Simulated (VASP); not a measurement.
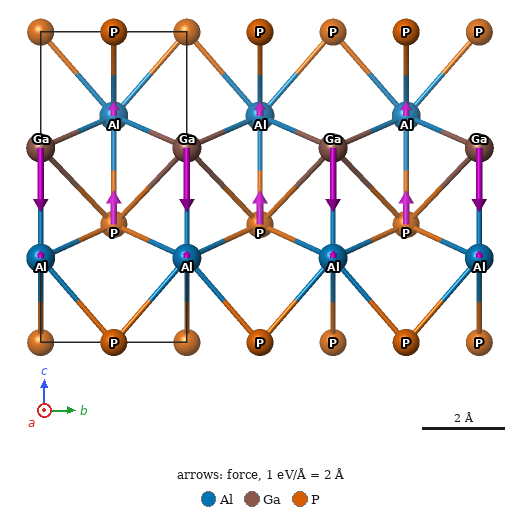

Starting geometry of crystalline Al2GaP3 (a generated structure, set up in P4mm) with the computed forces as purple arrows. The picture is a ball-and-stick view of the cell of the calculation, repeated 1 × 3 × 1 with one cell outlined, seen along the a axis.

The run lets cell and atoms move.

Level of theory: Kohn-Sham DFT of a periodic cell, PBE, VASP PAW PBE potentials, recommended (VASP 6.6.1).

The input:
```
PREC     = Normal         # precision mode
ENCUT    = 520            # plane-wave cutoff, eV
EDIFF    = 1E-4           # SCF threshold, eV
ISMEAR   = 0              # smearing method
SIGMA    = 0.15           # smearing width, eV
LREAL    = F              # projectors in reciprocal space
LASPH    = T              # aspherical terms in the spheres
NELM     = 60             # most SCF steps
ALGO     = Fast           # electronic algorithm
ISIF     = 3              # what is computed and relaxed
LWAVE    = F              # write WAVECAR
LCHARG   = F              # write CHGCAR
GGA      = PE             # functional
IBRION   = 2              # ionic algorithm
NSW      = 24             # ionic steps
EDIFFG   = -0.08          # ionic threshold
```

Launched with:
```bash
cat potpaw_PBE.64/Al/POTCAR potpaw_PBE.64/Ga_d/POTCAR potpaw_PBE.64/P/POTCAR > POTCAR
mpirun -np 1 vasp_std > vasp.out
```

### Is this structure relaxed? If not, where do the atoms go?

It isn't relaxed: the largest force vector, on the Ga atom, is 0.79 eV/Å. The atoms end up moving mostly along the starting forces (cosine between the two patterns 0.92). After 11 geometry steps the energy has fallen by 30.3 meV per atom. The largest force component goes from 0.79 to 0.071 eV/Å. Pressure: 0.16 GPa at the start and −0.06 GPa at the end. The largest move relative to the cell is that of the Ga atom, 0.26 Å along −c. By element the largest moves are Ga 0.26 Å, P 0.20 Å, Al 0.11 Å. The volume changes by −0.2 %, with a = b 3.583 → 3.560 Å (−0.7 %), c 7.608 → 7.697 Å (+1.2 %). Some distances before and after: Ga–P 3.151 → 2.896 Å, Al–Ga 2.700 → 2.560 Å, Al–Ga 2.653 → 2.775 Å, Al–P 2.665 → 2.758 Å. Among the angles between lasting bonds that change: Al–Ga–Al 145.5° → 130.2°, Al–P–Al 143.9° → 131.7°, Al–Ga–Al 107.3° → 114.9°. The space group stays P4mm (No. 99). It ran on 1 thread of Intel(R) Xeon(R) Platinum 8259CL CPU @ 2.50GHz (Skylake/Cascade Lake), on a shared host.

Cost: the PBE cell relaxation behind this (6 atoms in its input) took 83 s of wall time on one MPI rank of Intel Xeon Platinum 8259CL (Skylake/Cascade Lake). The machine was shared with other jobs, which can slow a run.

A second look at the settings:

There is a warning in the output of the VASP run above:

```
Your highest band is occupied at some k-points! Unless you are
performing a calculation for an insulator or semiconductor, without
unoccupied bands, you have included TOO FEW BANDS!! Please increase
the parameter NBANDS in file INCAR to ensure that the highest band
is unoccupied at all k-points. It is always recommended to include
a few unoccupied bands to accelerate the convergence of
molecular-dynamics runs (even for insulators or semiconductors),
since the presence of unoccupied bands improves wavefunction
prediction and helps to suppress 'band-crossings'.
```

With 21 bands the highest one wasn't always empty. A run without an empty band can't tell whether further states should be occupied, and if they should, its results are off.

The run was repeated with this line in the INCAR, all else as before:

```
NBANDS = 30
```

The warning no longer appears.

|  | first run | second run |
| --- | --- | --- |
| relaxed length of the first cell vector (Å) | 3.560 | 3.567 |
| relaxed length of the third cell vector (Å) | 7.697 | 7.660 |

Here the values hardly move, which could only be known by checking.

Both runs used VASP 6.6.1, the later one in a build with local bug fixes. The second took 67 s on one core of an Intel Xeon Platinum 8375C, on a shared host.
